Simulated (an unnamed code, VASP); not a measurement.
# MoSe2 in two plane-wave programs, part 2 of 2

Aim: how closely do two programs agree when they are given the same cell, functional and k mesh?

VASP 6.6.1 and the unnamed code.

So far. Step 2 (VASP: band structure, PBE): The run ends at a pressure of 8.03 GPa, with forces up to 1.1 eV/Å.

The database entry behind the starting cell has ideal inner coordinates that were not refined, so it need not match the best structure at ambient conditions.

## Step 4: Comparison

Known differences besides the PAW data sets themselves: the data sets hold 92 valence electrons in the unnamed code (default PAW (the set named soft_2) files) and 52 in VASP; the cutoff is 420 eV in the unnamed code and 370 eV in VASP. Total energies have different zeros and are not compared.

The two programs side by side:

```tsv
quantity	unnamed code	VASP	difference
gap over the path points (eV)	0.856	0.850	+0.006
```

Forces (eV/Å; atoms numbered as in POSCAR):

```tsv
atom	unnamed code x, y, z	VASP x, y, z
Mo1	0.000, 0.000, 0.000	0.000, 0.000, 0.000
Mo2	0.000, 0.000, 0.000	0.000, 0.000, 0.000
Se3	0.000, 0.000, -1.108	0.000, 0.000, -1.147
Se4	0.000, 0.000, -1.108	0.000, 0.000, -1.147
Se5	0.000, 0.000, 1.108	0.000, 0.000, 1.147
Se6	0.000, 0.000, 1.108	0.000, 0.000, 1.147
```

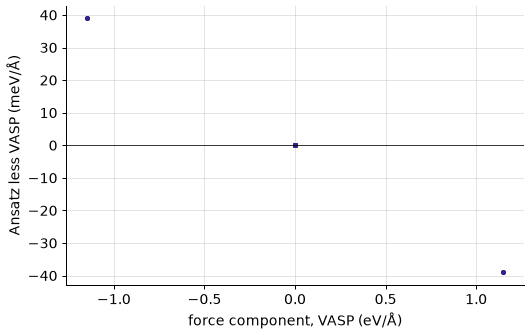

Difference of the force components against their size.

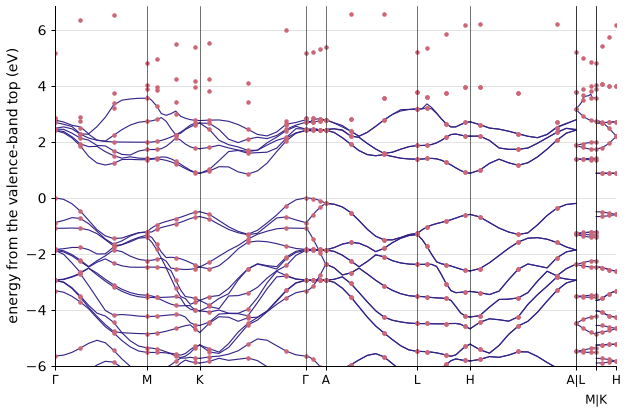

Bands from VASP (lines) and levels from the unnamed code (dots). Dots without a line are higher empty bands that the VASP plot leaves out.

Levels at points of the path, from each program's valence-band top (eV; 4 filled, then empty):

```tsv
k (reciprocal lattice)	unnamed code	VASP
0.000 0.000 0.000	-1.83 -1.08 -0.88 0.00 2.41 2.41 2.46	-1.84 -1.09 -0.88 0.00 2.40 2.41 2.46
0.136 0.000 0.000	-1.76 -1.08 -0.73 -0.47 1.86 1.94 2.15	-1.77 -1.09 -0.73 -0.47 1.86 1.93 2.14
0.318 0.000 0.000	-1.75 -1.72 -1.65 -1.45 1.24 1.51 1.69	-1.75 -1.71 -1.65 -1.45 1.24 1.51 1.68
0.500 0.000 0.000	-1.40 -1.32 -1.22 -1.20 1.37 1.42 1.73	-1.41 -1.33 -1.22 -1.21 1.36 1.41 1.73
0.470 0.061 0.000	-1.83 -1.64 -1.11 -0.96 1.40 1.43 1.74	-1.84 -1.65 -1.12 -0.97 1.40 1.43 1.73
0.409 0.182 0.000	-2.53 -2.13 -0.92 -0.74 1.23 1.32 2.15	-2.53 -2.13 -0.93 -0.74 1.22 1.31 2.14
0.348 0.303 0.000	-2.52 -2.39 -0.68 -0.51 0.91 0.92 1.78	-2.52 -2.39 -0.69 -0.51 0.90 0.92 1.77
0.303 0.303 0.000	-2.54 -2.29 -0.75 -0.58 0.97 1.03 1.81	-2.54 -2.29 -0.75 -0.59 0.96 1.02 1.80
0.182 0.182 0.000	-1.58 -1.47 -1.31 -1.29 0.86 1.60 1.66	-1.58 -1.47 -1.31 -1.30 0.85 1.60 1.66
0.061 0.061 0.000	-1.72 -1.07 -0.68 -0.28 2.05 2.14 2.16	-1.72 -1.07 -0.68 -0.28 2.04 2.13 2.16
```

The forces differ by 18 meV/Å r.m.s., which is 3.4 % of the r.m.s. force of 0.54 eV/Å (both taken over all components). Among the levels compared (up to four filled and three empty ones at each point), filled levels agree within 8 meV and empty ones within 8 meV.

## Step 5: What moves the difference

The difference is large enough to ask for its cause, so further runs change the set-up of one program at a time, as the table lists.

```tsv
run	r.m.s. force difference (% of the r.m.s. force)
as above	3.4
The unnamed code's all-electron LAPW method	3.4
The unnamed code's larger PAW set (cutoff 640 eV)	3.3
norm-conserving potentials (cutoff 1170 eV)	3.2
```

Wall times of the further runs, in the table's order: the unnamed code 29 s, the unnamed code 5.5 s and the unnamed code 10 s, on 4 threads of Arm Neoverse V1, shared host.

## Step 6: unnamed code: G0W0 gap, PBE

Quasiparticle shifts depend on high empty states and on the cores, so they are the hardest test of two PAW sets.

Contents of input.yaml:

```yaml
crystal:
  lattice:
    - [3.288, 0.0, 0.0]
    - [-1.644, 2.8474915276, 0.0]
    - [0.0, 0.0, 12.9]
  atoms:
    - { symbol: Mo, position: [0.3333333333, 0.6666666667, 0.25] }
    - { symbol: Mo, position: [0.6666666667, 0.3333333333, 0.75] }
    - { symbol: Se, position: [0.3333333333, 0.6666666667, 0.625] }
    - { symbol: Se, position: [0.6666666667, 0.3333333333, 0.125] }
    - { symbol: Se, position: [0.3333333333, 0.6666666667, 0.875] }
    - { symbol: Se, position: [0.6666666667, 0.3333333333, 0.375] }
hamiltonian:
  xc: pbe
  pseudopotentials: { kind: paw }
kpoints:
  mp_grid: { grid: [6, 6, 2] }
scf:
  occupations: { method: fixed }
gw:
  n_empty_bands: 254
  ecut_chi: 100.0
  qp_bands: [v2, c2]
  qp_kpoints: band_edges
  screening: { model: contour_deformation }
```

Command:

```console
$ dft run input.yaml --threads 4 --pin off --max-ram 9216MiB --backend cpu --events-out ev --progress --plain --runs-dir out
```

Numbers of over 12 decimals in the logs are rounded to 6 here.

What it wrote:

```text
[...]
Crystal: 6 atoms, lattice volume = 120.777 Å³
Basis set: ecut = 420 eV, 2395 PW (Γ)
Bands: 56, of which v1, the nominal top of the filled ones, is band 46 counted from 1 (45 counted from 0)
Symmetry: 24 space group operations
[...]
k-points: 14 of 72
[...]
1    48     15.0123   -13.7465    -4.0184   -18.1724  0.7433    15.4237    15.4197  root
[...]
13    45     12.0029   -19.0337     0.5223   -18.6518  0.7363    12.1431    12.1434  root
    13    46     12.0029   -19.0337     0.5223   -18.6518  0.7363    12.1431    12.1434  root
    13    47     13.4761   -15.9631    -3.7600   -20.2620  0.7300    14.0205    14.0149  root
    13    48     13.4761   -15.9631    -3.7600   -20.2620  0.7300    14.0205    14.0149  root
[key lines of the parts left out:]
SCF converged after 7 iterations
Free energy (F): -31792.218829 eV
Fermi energy:    12.586294 eV
```

Run time: 2.9 min. Hardware: 4 threads of Arm Neoverse V1, shared host; peak memory 1 GiB.

## Step 7: VASP: G0W0 gap, PBE

The same cell, functional and mesh now go to VASP, with its own data sets and cutoff.

Contents of INCAR:

```
SYSTEM = MoSe2
PREC = Accurate
ENCUT = 370
ISMEAR = 0
SIGMA = 0.01
LREAL = .FALSE.
GGA = PE
NBANDS = 280
LASPH = .TRUE.
ALGO = EVGW0
NELMGW = 1
ENCUTGW = 100
NOMEGA = 48
PRECFOCK = Fast
NBANDSGW = 40
LWAVE = .TRUE.
LCHARG = .FALSE.
```

Contents of POSCAR:

```
MoSe2
1.0
    3.2880000000      0.0000000000      0.0000000000
   -1.6440000000      2.8474915276      0.0000000000
    0.0000000000      0.0000000000     12.9000000000
Mo Se
2 4
Direct
    0.3333333333      0.6666666667      0.2500000000
    0.6666666667      0.3333333333      0.7500000000
    0.3333333333      0.6666666667      0.6250000000
    0.6666666667      0.3333333333      0.1250000000
    0.3333333333      0.6666666667      0.8750000000
    0.6666666667      0.3333333333      0.3750000000
```

Contents of KPOINTS:

```
Automatic mesh
0
Gamma
6 6 2
0 0 0
```

The projector-augmented-wave data sets are Mo_sv_GW and Se_GW (PBE family, release 64).

Command:

```console
$ mpirun -np 8 vasp_std
```

What it wrote:

```text
[banner, memory and clock lines left out]
running    8 mpi-ranks, on    1 nodes
[...]
[... a notice as in an earlier step ...]

|                                                                             |
|           W    W    AA    RRRRR   N    N  II  N    N   GGGG   !!!           |
|           W    W   A  A   R    R  NN   N  II  NN   N  G    G  !!!           |
|           W    W  A    A  R    R  N N  N  II  N N  N  G       !!!           |
|           W WW W  AAAAAA  RRRRR   N  N N  II  N  N N  G  GGG   !            |
|           WW  WW  A    A  R   R   N   NN  II  N   NN  G    G                |
|           W    W  A    A  R    R  N    N  II  N    N   GGGG   !!!           |
|                                                                             |
|     The default for ENCUTGWSOFT is different in this version of VASP.       |
|     please manually set ENCUTGWSOFT =100 in the INCAR file.                 |
|                                                                             |

[...]
NQ=  10    0.3333    0.0000    0.5000,
|.........|.........|.........|.........|.........|.........|.........|.........
 performed      19761000 updates of chi_q(r,r)
 total number of BLAS operations      11924.21 Gflops
NQ=  11    0.5000   -0.0000    0.5000,
|.........|.........|.........|.........|.........|.........|.........|.........
 performed      21473000 updates of chi_q(r,r)
 total number of BLAS operations      13060.60 Gflops
NQ=  12    0.1667    0.1667    0.5000,
|.........|.........|.........|.........|.........|.........|.........|.........
 performed      23767000 updates of chi_q(r,r)
 total number of BLAS operations      14438.98 Gflops
NQ=  13    0.3333    0.1667    0.5000,
|.........|.........|.........|.........|.........|.........|.........|.........
 performed      26330000 updates of chi_q(r,r)
 total number of BLAS operations      15956.40 Gflops
NQ=  14    0.3333    0.3333    0.5000,
|.........|.........|.........|.........|.........|.........|.........|.........
 performed      27818000 updates of chi_q(r,r)
 total number of BLAS operations      16863.55 Gflops
 resolving degeneracies of screened two electron integrals

 calculate QP shifts <psi_nk| G(iteration)W_0 |psi_nk>: iteration 1
 writing wavefunctions
 entering main loop
[key lines of the parts left out:]
E-fermi :   6.9873
```

From OUTCAR (step 7):

```text
 QP shifts <psi_nk| G(iteration)W_0 |psi_nk>: iteration 1
 for sc-GW calculations column KS-energies equals QP-energies in previous step
 and V_xc(KS)=  KS-energies - (<T + V_ion + V_H > + <T+V_H+V_ion>^1  + <V_x>^1)
 k-point   1 :       0.0000    0.0000    0.0000
  band No.  KS-energies  QP-energies   sigma(KS)   V_xc(KS)     V^pw_x(r,r')   Z            occupation Imag(sigma)
    ...
     23       4.7088       4.7042     -15.8266     -15.8204     -17.1906       0.7576       2.0000       0.2340
     24       5.4607       5.4435     -14.9859     -14.9632     -16.0378       0.7547       2.0000       0.2163
     25       5.6685       5.2876     -13.1411     -12.6493     -14.7506       0.7746       2.0000       0.2263
     26       6.5468       6.6394     -15.8146     -15.9374     -16.4082       0.7532       2.0000       0.1409
     27       8.9510       9.4935     -13.8925     -14.6007     -10.1888       0.7660       0.0000      -0.2852
     28       8.9510       9.4935     -13.8925     -14.6007     -10.1888       0.7660       0.0000      -0.2852
     29       9.0017       9.5354     -13.8107     -14.5071     -10.0743       0.7664       0.0000      -0.2896
     30       9.0017       9.5354     -13.8107     -14.5071     -10.0743       0.7664       0.0000      -0.2896
    ...

[... 1 part as in an earlier step ...]

[... 2 further parts left out ...]
[key lines of the parts left out:]
E-fermi :   6.9873
```

## Step 8: Side by side

What differs besides the data sets and the points named for the pairs above, as far as they apply: the two programs' PAW sets differ in cores and partial waves, which matters most in GW; the unnamed code integrates over frequency by contour deformation, VASP on a grid of NOMEGA points. Total energies have different zeros and are not compared.

Compared:

```tsv
quantity	unnamed code	VASP	difference
G0W0 gap on the mesh (eV)	1.14	1.26	-0.12
PBE gap under it (eV)	0.89	0.88	+0.01
```

## Step 9: Results

```yaml
r_m_s_force_difference_band_structure_pbe: 3.4 % of the r.m.s. force
difference_in_g0w0_gap_on_the_mesh_g0w0_gap_pbe: -0.12 eV
```

What this shows: The r.m.s. force difference is 3.4 % of the r.m.s. force (band structure, PBE), beyond the 3 % picked in this series as the mark of a large difference. For band structure, PBE: no further run halves the r.m.s. force difference; only the unnamed code's side was varied, and the unnamed code's runs with other potentials lie closer to each other than to VASP, which for this quantity points to VASP's side; this was not tested here. The all-electron run, which needs no data set, lies 3.4 % of the r.m.s. force from VASP, against 3.4 for the unnamed code's PAW result. Differences of this kind measure data sets and numerical settings, not the functional's error against experiment.

## Rerun on a finer frequency grid

One thing was left open. The log of VASP's run of step 7 says:

```text
 -----------------------------------------------------------------------------
|                                                                             |
|           W    W    AA    RRRRR   N    N  II  N    N   GGGG   !!!           |
|           W    W   A  A   R    R  NN   N  II  NN   N  G    G  !!!           |
|           W    W  A    A  R    R  N N  N  II  N N  N  G       !!!           |
|           W WW W  AAAAAA  RRRRR   N  N N  II  N  N N  G  GGG   !            |
|           WW  WW  A    A  R   R   N   NN  II  N   NN  G    G                |
|           W    W  A    A  R    R  N    N  II  N    N   GGGG   !!!           |
|                                                                             |
|     Automatic setting of frequency mesh for GW failed. Frequency mesh       |
|     properly not suitable for determining QP energies. Consider             |
|     increasing number of kpoints.                                           |
|                                                                             |
 -----------------------------------------------------------------------------
```

With NOMEGA = 48 and the range left to VASP, the grid reaches 380 eV, and near 10 eV its points lie 0.79 eV apart. Its first step, 0.92 eV, is too large beside a starting gap of 0.88 eV. The warning suggests more k points, but the grid itself can be refined on the same mesh. Unless CSHIFT is set, fewer frequencies also mean a wider broadening of the response, and a wide broadening shifts the quasiparticle levels.

The rerun takes more frequencies, sets the end of the grid's dense part (OMEGAMAX), and fixes CSHIFT so that grid and broadening can be tested one at a time. After a fresh ground state and empty bands, the GW step runs with these changes:

```diff
-NOMEGA = 48
+NOMEGA = 384
+MAXMEM = 1400
+OMEGAMAX = 30
+CSHIFT = 0.2
```

MAXMEM only caps each rank's memory. Started by `mpirun -np 14 vasp_std`, it gives these band edges in OUTCAR:

```text
 k-point   1 :       0.0000    0.0000    0.0000
  band No.  KS-energies  QP-energies   sigma(KS)   V_xc(KS)     V^pw_x(r,r')   Z            occupation Imag(sigma)
    ...
     26       6.5469       6.6751     -15.7642     -15.9374     -16.4082       0.7403       2.0000       0.0194
    ...
 k-point   5 :       0.1667    0.1667    0.0000
  band No.  KS-energies  QP-energies   sigma(KS)   V_xc(KS)     V^pw_x(r,r')   Z            occupation Imag(sigma)
    ...
     27       7.4317       7.8029     -13.9321     -14.4272     -10.4080       0.7498       0.0000      -0.0361
```

All runs of the test:

| run | NOMEGA | OMEGAMAX (eV) | CSHIFT (eV) | spacing near 10 eV (eV) | grid warning | gap (eV) |
| --- | --- | --- | --- | --- | --- | --- |
| first run | 48 | default | default | 0.79 | yes | 1.260 |
| the same again | 48 | default | default | 0.79 | yes | 1.260 |
| test | 192 | 30 | 0.4 | 0.31 | no | 1.140 |
| test | 192 | 30 | 0.2 | 0.31 | no | 1.127 |
| rerun | 384 | 30 | 0.2 | 0.15 | no | 1.128 |

Doubling the grid from 192 to 384 points moves the gap by 1 meV, and the warning is gone. Halving the broadening from 0.4 to 0.2 eV moves it by 13 meV. The rerun is thus converged in the frequency integration to about 0.02 eV. The first run was on 8 MPI ranks of Intel Xeon Platinum 8559C (Emerald Rapids), shared host. The new runs used another build of VASP 6.6.1, on 14 MPI ranks of AMD EPYC (Zen 4) in a virtual machine, shared host.

The quasiparticle gap on this mesh is 1.13 eV, not 1.26 eV: the first grid put it 0.13 eV (12 %) too high. The GW correction to the starting gap is +0.25 eV in place of +0.38 eV. The smallest direct gap goes from 1.88 to 1.75 eV. Anything else that rests on VASP's first quasiparticle levels still carries the first grid's error. Convergence in the bands, the response cutoff and the k mesh is a separate matter, which this test doesn't settle.

Beside the unnamed code, whose run is unchanged:

| quantity (eV) | unnamed code | VASP, first | VASP, rerun | difference, first | difference, rerun |
| --- | --- | --- | --- | --- | --- |
| G0W0 gap | 1.14 | 1.26 | 1.13 | -0.12 | +0.01 |

The two programs' G0W0 gaps were 0.12 eV apart, and now are 0.01 eV apart. Most of the first difference came from VASP's frequency grid.

[Lines on the potential files, build, host, timing and source positions are cut from VASP's logs without a mark.]

[Logs are printed without paths, hosts, clocks, repeated set-up lines and the standing remarks that a program may print on its own settings, such as how far it seeks lower states.]

[Hosts, paths, dates, database ids (printed as entryN), source tags and the programs' standing remarks are cut or masked in the printed files.]
